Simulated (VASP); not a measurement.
## Geometry relaxation of AlN (part 3 of 3)

Continued. System: AlN (4 atoms in the cell). Method: Kohn-Sham DFT of a periodic cell, PBE, VASP PAW PBE potentials, recommended, no spin polarisation (VASP 6.6.1); cutoff 350 eV, 12×12×6 k-mesh, Gaussian smearing of 0.02 eV. The structure derives from an entry of the Crystallography Open Database.

Geometry of the input (Å; fractional positions):
```
3.1130  0.0000  0.0000
-1.5565  2.6959  0.0000
0.0000  0.0000  4.9810
Al 0.3333  0.6667  0.0000
Al 0.6667  0.3333  0.5000
N  0.3333  0.6667  0.3800
N  0.6667  0.3333  0.8800
```

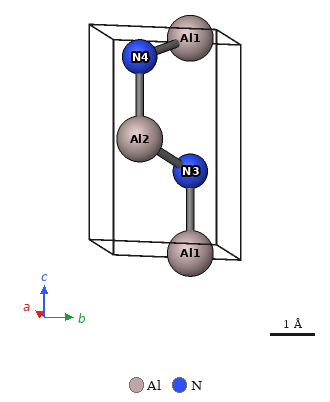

**Figure 1.** The geometry at step 4, counting from 0 (ball-and-stick view of the cell of the calculation, seen at an oblique angle; atoms are numbered from 1 in the order of the input).

Parts of OUTCAR, continued:
```
------------------------ aborting loop because EDIFF is reached ----------------------------------------

  FORCE on cell =-STRESS in cart. coord.  units (eV):
  Direction    XX          YY          ZZ          XY          YZ          ZX
  --------------------------------------------------------------------------------------
  -------------------------------------------------------------------------------------
  Total        0.0605953      0.0605953     -0.0642799      0.0000000      0.0000000      0.0000000
  in kB        2.3805210      2.3805210     -2.5252750      0.0000000      0.0000000      0.0000000
  external PRESSURE =       0.7452556 kB  Pullay stress =       0.0000000 kB

 VOLUME and BASIS-vectors are now :
 -----------------------------------------------------------------------------
  energy-cutoff  :      350.00
  volume of cell :       40.78
      direct lattice vectors                 reciprocal lattice vectors
     3.086334358  0.000000000 -0.000000000     0.324008965  0.187066663 -0.000000000
    -1.543167179  2.672843957 -0.000000000     0.000000000  0.374133326  0.000000000
     0.000000000  0.000000000  4.943799026     0.000000000  0.000000000  0.202273595

 POSITION                                       TOTAL-FORCE (eV/Angst)
 -----------------------------------------------------------------------------------
     -0.00000      1.78190      4.93919        -0.000000     -0.000000     -0.007023
      1.54317      0.89095      2.46729        -0.000000      0.000000     -0.007023
     -0.00000      1.78190      1.88326         0.000000      0.000000      0.007023
      1.54317      0.89095      4.35515         0.000000     -0.000000      0.007023
 -----------------------------------------------------------------------------------
    total drift:                               -0.000009      0.000005     -0.000822

  FREE ENERGIE OF THE ION-ELECTRON SYSTEM (eV)
  ---------------------------------------------------
  free  energy   TOTEN  =       -29.7573621589 eV

  energy  without entropy=      -29.7573621589  energy(sigma->0) =      -29.75736216

--------------------------------------- Ionic step        6  -------------------------------------------

 number of electron      16.0000001 magnetization

------------------------ aborting loop because EDIFF is reached ----------------------------------------

  FORCE on cell =-STRESS in cart. coord.  units (eV):
  Direction    XX          YY          ZZ          XY          YZ          ZX
  --------------------------------------------------------------------------------------
  -------------------------------------------------------------------------------------
  Total        0.0511027      0.0511027     -0.0719236      0.0000000      0.0000000      0.0000000
  in kB        2.0074525      2.0074525     -2.8253521      0.0000000      0.0000000      0.0000000
  external PRESSURE =       0.3965176 kB  Pullay stress =       0.0000000 kB

 VOLUME and BASIS-vectors are now :
 -----------------------------------------------------------------------------
  energy-cutoff  :      350.00
  volume of cell :       40.79
      direct lattice vectors                 reciprocal lattice vectors
     3.087239367  0.000000000  0.000000000     0.323913983  0.187011825 -0.000000000
    -1.543619683  2.673627717 -0.000000000     0.000000000  0.374023651  0.000000000
     0.000000000  0.000000000  4.941263722    -0.000000000  0.000000000  0.202377379

 POSITION                                       TOTAL-FORCE (eV/Angst)
 -----------------------------------------------------------------------------------
     -0.00000      1.78242      4.93543         0.000000      0.000000      0.015136
      1.54362      0.89121      2.46480         0.000000      0.000000      0.015136
     -0.00000      1.78242      1.88351        -0.000000      0.000000     -0.015136
      1.54362      0.89121      4.35414        -0.000000     -0.000000     -0.015136
 -----------------------------------------------------------------------------------
    total drift:                               -0.000009      0.000005     -0.001141

  FREE ENERGIE OF THE ION-ELECTRON SYSTEM (eV)
  ---------------------------------------------------
  free  energy   TOTEN  =       -29.7574087751 eV

  energy  without entropy=      -29.7574087751  energy(sigma->0) =      -29.75740878

--------------------------------------- Ionic step        7  -------------------------------------------

 number of electron      16.0000001 magnetization

------------------------ aborting loop because EDIFF is reached ----------------------------------------

  FORCE on cell =-STRESS in cart. coord.  units (eV):
  Direction    XX          YY          ZZ          XY          YZ          ZX
  --------------------------------------------------------------------------------------
  -------------------------------------------------------------------------------------
  Total       -0.0618200     -0.0618200      0.0596806      0.0000000     -0.0000000      0.0000000
  in kB       -2.4274725     -2.4274725      2.3434660      0.0000000     -0.0000000      0.0000000
  external PRESSURE =      -0.8371597 kB  Pullay stress =       0.0000000 kB

 VOLUME and BASIS-vectors are now :
 -----------------------------------------------------------------------------
  energy-cutoff  :      350.00
  volume of cell :       40.80
      direct lattice vectors                 reciprocal lattice vectors
     3.089639256  0.000000000  0.000000000     0.323662382  0.186866563 -0.000000000
    -1.544819628  2.675706083 -0.000000000     0.000000000  0.373733127  0.000000000
     0.000000000  0.000000000  4.935589751    -0.000000000  0.000000000  0.202610033

 POSITION                                       TOTAL-FORCE (eV/Angst)
 -----------------------------------------------------------------------------------
     -0.00000      1.78380      4.92983        -0.000000      0.000000     -0.012450
      1.54482      0.89190      2.46203        -0.000000     -0.000000     -0.012450
     -0.00000      1.78380      1.88128         0.000000      0.000000      0.012450
      1.54482      0.89190      4.34908         0.000000     -0.000000      0.012450
 -----------------------------------------------------------------------------------
    total drift:                               -0.000009      0.000005     -0.001055

  FREE ENERGIE OF THE ION-ELECTRON SYSTEM (eV)
  ---------------------------------------------------
  free  energy   TOTEN  =       -29.7574065181 eV

  energy  without entropy=      -29.7574065181  energy(sigma->0) =      -29.75740652

--------------------------------------- Ionic step        8  -------------------------------------------

 number of electron      16.0000001 magnetization

 Free energy of the ion-electron system (eV)
  ---------------------------------------------------
  ext. energy  EPLUGINS =         0.00000000
  ---------------------------------------------------
  free energy    TOTEN  =       -29.75744928 eV

  energy without entropy =      -29.75744928  energy(sigma->0) =      -29.75744928

 E-fermi :   6.5504     XC(G=0): -11.0150

 val. band max:        6.4018403935   @ k =   0.0000   0.0000   0.0000
 cond. band min:      10.7859921627   @ k =   0.0000   0.0000   0.0000
 fundamental gap:      4.3841517692
 Fermi energy:         6.5504416242

 k-point     1 :       0.0000    0.0000    0.0000
  band No.  band energies     occupation
      1      -8.9722      2.00000
      2      -6.7536      2.00000
      3       0.2979      2.00000
      4       5.5109      2.00000
      5       5.5109      2.00000
      6       6.1578      2.00000
      7       6.1578      2.00000
      8       6.4018      2.00000
      9      10.7860      0.00000
     10      13.2379      0.00000
     11      17.2920      0.00000
     12      17.7008      0.00000

 k-point     2 :       0.0833    0.0000    0.0000
  band No.  band energies     occupation
      1      -8.8814      2.00000
      2      -6.7022      2.00000
      3       0.4051      2.00000
      4       5.0893      2.00000
      5       5.3836      2.00000
      6       5.7545      2.00000
      7       6.1485      2.00000
      8       6.3661      2.00000
      9      11.2040      0.00000
     10      13.6098      0.00000
     11      16.8892      0.00000
     12      17.0782      0.00000

 k-point     3 :       0.1667    0.0000    0.0000
  band No.  band energies     occupation
      1      -8.6170      2.00000
      2      -6.5621      2.00000
      3       0.7140      2.00000
      4       4.0643      2.00000
      5       4.8724      2.00000
      6       5.1031      2.00000
      7       6.0847      2.00000
      8       6.2244      2.00000
      9      12.0604      0.00000
     10      14.2943      0.00000
     11      15.7228      0.00000
     12      16.3392      0.00000

 k-point     4 :       0.2500    0.0000    0.0000
  band No.  band energies     occupation
      1      -8.2044      2.00000
      2      -6.3758      2.00000
      3       1.2216      2.00000
      4       2.8776      2.00000
      5       3.9006      2.00000
      6       4.7858      2.00000
      7       5.9538      2.00000
      8       5.9723      2.00000
      9      12.7509      0.00000
     10      14.1200      0.00000
     11      14.6369      0.00000
     12      16.6534      0.00000

 k-point     5 :       0.3333    0.0000    0.0000
  band No.  band energies     occupation
      1      -7.6978      2.00000
      2      -6.2221      2.00000
      3       1.8163      2.00000
      4       1.8792      2.00000
      5       3.0180      2.00000
      6       4.5035      2.00000
      7       5.5114      2.00000
      8       5.8349      2.00000
      9      12.7375      0.00000
     10      13.1788      0.00000
     11      14.5511      0.00000
     12      16.9320      0.00000

 [... the levels of 18 k-points are left out ...]

 k-point    24 :       0.3333    0.0000    0.1667
  band No.  band energies     occupation
      1      -7.6132      2.00000
      2      -6.3383      2.00000
      3       1.3969      2.00000
      4       2.3895      2.00000
      5       3.0002      2.00000
      6       4.5770      2.00000
      7       5.5924      2.00000
      8       5.7267      2.00000
      9      12.3519      0.00000
     10      13.1496      0.00000
     11      15.0871      0.00000
     12      16.7762      0.00000

 [... further k-points ...]

------------------------ aborting loop because EDIFF is reached ----------------------------------------

  FORCE on cell =-STRESS in cart. coord.  units (eV):
  Direction    XX          YY          ZZ          XY          YZ          ZX
  --------------------------------------------------------------------------------------
  -------------------------------------------------------------------------------------
  Total       -0.0045007     -0.0045007     -0.0070135      0.0000000      0.0000000      0.0000000
  in kB       -0.1767663     -0.1767663     -0.2754531      0.0000000      0.0000000      0.0000000
  external PRESSURE =      -0.2096619 kB  Pullay stress =       0.0000000 kB

 VOLUME and BASIS-vectors are now :
 -----------------------------------------------------------------------------
  energy-cutoff  :      350.00
  volume of cell :       40.79
      direct lattice vectors                 reciprocal lattice vectors
     3.088418403  0.000000000  0.000000000     0.323790326  0.186940432 -0.000000000
    -1.544209201  2.674648792 -0.000000000     0.000000000  0.373880864  0.000000000
     0.000000000  0.000000000  4.938476171    -0.000000000  0.000000000  0.202491612

 POSITION                                       TOTAL-FORCE (eV/Angst)
 -----------------------------------------------------------------------------------
     -0.00000      1.78310      4.93268         0.000000     -0.000000      0.001545
      1.54421      0.89155      2.46344         0.000000      0.000000      0.001545
     -0.00000      1.78310      1.88242        -0.000000     -0.000000     -0.001545
      1.54421      0.89155      4.35166         0.000000     -0.000000     -0.001545
 -----------------------------------------------------------------------------------
    total drift:                               -0.000009      0.000005     -0.000863

  FREE ENERGIE OF THE ION-ELECTRON SYSTEM (eV)
  ---------------------------------------------------
  free  energy   TOTEN  =       -29.7574492820 eV

  energy  without entropy=      -29.7574492820  energy(sigma->0) =      -29.75744928

 reached required accuracy - stopping structural energy minimisation
```

CONTCAR:
```
AlN
   1.00000000000000
     3.0884184025520196    0.0000000000000000    0.0000000000000000
    -1.5442092012760098    2.6746487921915358   -0.0000000000000000
     0.0000000000000000    0.0000000000000000    4.9384761707698654
  Al              N
     2     2
Direct
     0.3333333300000021    0.6666666699999979    0.9988260952595420
     0.6666666699999979    0.3333333300000021    0.4988260952595420
     0.3333333300000021    0.6666666699999979    0.3811739047404606
     0.6666666699999979    0.3333333300000021    0.8811739047404605

  0.00000000E+00  0.00000000E+00  0.00000000E+00
  0.00000000E+00  0.00000000E+00  0.00000000E+00
  0.00000000E+00  0.00000000E+00  0.00000000E+00
  0.00000000E+00  0.00000000E+00  0.00000000E+00
```

Trajectory as extended XYZ (Å, eV, eV/Å), 8 frames, from step=0 to step=7:
```
4
Lattice="3.1130 0.0000 0.0000 -1.5565 2.6959 0.0000 0.0000 0.0000 4.9810" Properties=species:S:1:pos:R:3:forces:R:3 step=0 energy=-29.73685
Al    0.0000    1.7973    0.0000    0.0000   0.0000  -0.1309
Al    1.5565    0.8986    2.4905    0.0000   0.0000  -0.1309
N     0.0000    1.7973    1.8928    0.0000   0.0000   0.1309
N     1.5565    0.8986    4.3833    0.0000   0.0000   0.1309
4
Lattice="3.0492 0.0000 -0.0000 -1.5246 2.6407 0.0000 0.0000 0.0000 4.9055" Properties=species:S:1:pos:R:3:forces:R:3 step=1 energy=-29.72116
Al    0.0000    1.7605    4.8993    0.0000   0.0000   0.0936
Al    1.5246    0.8802    2.4465    0.0000   0.0000   0.0936
N     0.0000    1.7605    1.8703    0.0000   0.0000  -0.0936
N     1.5246    0.8802    4.3231    0.0000   0.0000  -0.0936
4
Lattice="3.0855 0.0000 -0.0000 -1.5427 2.6721 0.0000 0.0000 0.0000 4.9484" Properties=species:S:1:pos:R:3:forces:R:3 step=2 energy=-29.75707
Al    0.0000    1.7814    4.9457    0.0000   0.0000  -0.0440
Al    1.5427    0.8907    2.4715    0.0000   0.0000  -0.0440
N     0.0000    1.7814    1.8830    0.0000   0.0000   0.0440
N     1.5427    0.8907    4.3572    0.0000   0.0000   0.0440
4
Lattice="3.0849 0.0000 -0.0000 -1.5425 2.6716 0.0000 0.0000 0.0000 4.9478" Properties=species:S:1:pos:R:3:forces:R:3 step=3 energy=-29.75707
Al    0.0000    1.7811    4.9450    0.0000   0.0000  -0.0421
Al    1.5425    0.8905    2.4712    0.0000   0.0000  -0.0421
N     0.0000    1.7811    1.8829    0.0000   0.0000   0.0421
N     1.5425    0.8905    4.3567    0.0000   0.0000   0.0421
4
Lattice="3.0863 0.0000 -0.0000 -1.5432 2.6728 -0.0000 0.0000 0.0000 4.9438" Properties=species:S:1:pos:R:3:forces:R:3 step=4 energy=-29.75736
Al    0.0000    1.7819    4.9392    0.0000   0.0000  -0.0070
Al    1.5432    0.8909    2.4673    0.0000   0.0000  -0.0070
N     0.0000    1.7819    1.8833    0.0000   0.0000   0.0070
N     1.5432    0.8909    4.3552    0.0000   0.0000   0.0070
4
Lattice="3.0872 0.0000 0.0000 -1.5436 2.6736 -0.0000 0.0000 0.0000 4.9413" Properties=species:S:1:pos:R:3:forces:R:3 step=5 energy=-29.75741
Al    0.0000    1.7824    4.9354    0.0000   0.0000   0.0151
Al    1.5436    0.8912    2.4648    0.0000   0.0000   0.0151
N     0.0000    1.7824    1.8835    0.0000   0.0000  -0.0151
N     1.5436    0.8912    4.3541    0.0000   0.0000  -0.0151
4
Lattice="3.0896 0.0000 0.0000 -1.5448 2.6757 -0.0000 0.0000 0.0000 4.9356" Properties=species:S:1:pos:R:3:forces:R:3 step=6 energy=-29.75741
Al    0.0000    1.7838    4.9298    0.0000   0.0000  -0.0125
Al    1.5448    0.8919    2.4620    0.0000   0.0000  -0.0125
N     0.0000    1.7838    1.8813    0.0000   0.0000   0.0125
N     1.5448    0.8919    4.3491    0.0000   0.0000   0.0125
4
Lattice="3.0884 0.0000 0.0000 -1.5442 2.6746 -0.0000 0.0000 0.0000 4.9385" Properties=species:S:1:pos:R:3:forces:R:3 step=7 energy=-29.75745
Al    0.0000    1.7831    4.9327    0.0000   0.0000   0.0015
Al    1.5442    0.8915    2.4634    0.0000   0.0000   0.0015
N     0.0000    1.7831    1.8824    0.0000   0.0000  -0.0015
N     1.5442    0.8915    4.3517    0.0000   0.0000  -0.0015
```

Results in brief:

```csv
quantity,value
outcome,converged
space group (tolerance 0.01 Å),P6₃mc (186)
electrons treated,16
free energy,−29.7574 eV
gap on the k-point mesh,4.38 eV
pressure,−0.02 GPa
final volume,40.79 Å³
largest force (length of the vector) at the end,0.002 eV/Å
final cell,"a = 3.088 Å, b = 3.088 Å, c = 4.938 Å, α = 90.00°, β = 90.00°, γ = 120.00°"
wall time,24 s (CPU time 90 s)
peak memory,0.11 GiB
```

Hardware: 4 MPI ranks of AMD EPYC 7R13 (Zen 3). The host was shared with other jobs.

A closer look at the VASP input:

A setting needs another look in the VASP run above. ENCUT = 350 eV lies below the default cutoff (ENMAX) of the N potential. An incomplete basis shows most in the stress, where it acts as a false pressure (Pulay stress), and so also in a relaxed cell. The usual choice for stresses is about 1.3 times the largest ENMAX.

So the calculation was run again with this line in the INCAR, and nothing else changed:

```
ENCUT = 520
```

|  | first run | second run |
| --- | --- | --- |
| relaxed volume per atom (Å³) | 10.20 | 10.63 |
| relaxed length of the first cell vector (Å) | 3.088 | 3.129 |
| relaxed length of the third cell vector (Å) | 4.938 | 5.016 |
| gap on the k mesh (eV) | 4.38 | 4.06 |

With the change the relaxed volume per atom grows by 0.43 Å³ (4.2 %) and the gap falls by 0.32 eV. As far as this setting goes, the second run's values are the better ones. The other settings and the input cell are as before, and weren't tested.

Both runs used VASP 6.6.1, the later one in a build with local bug fixes that don't change this comparison. The second took 86 s on one core of an Intel Xeon Platinum 8259CL, on a shared host.

Launch command:

```sh
cat potpaw_PBE.64/Al/POTCAR potpaw_PBE.64/N/POTCAR > POTCAR
mpirun -np 4 vasp_std > vasp.out
```
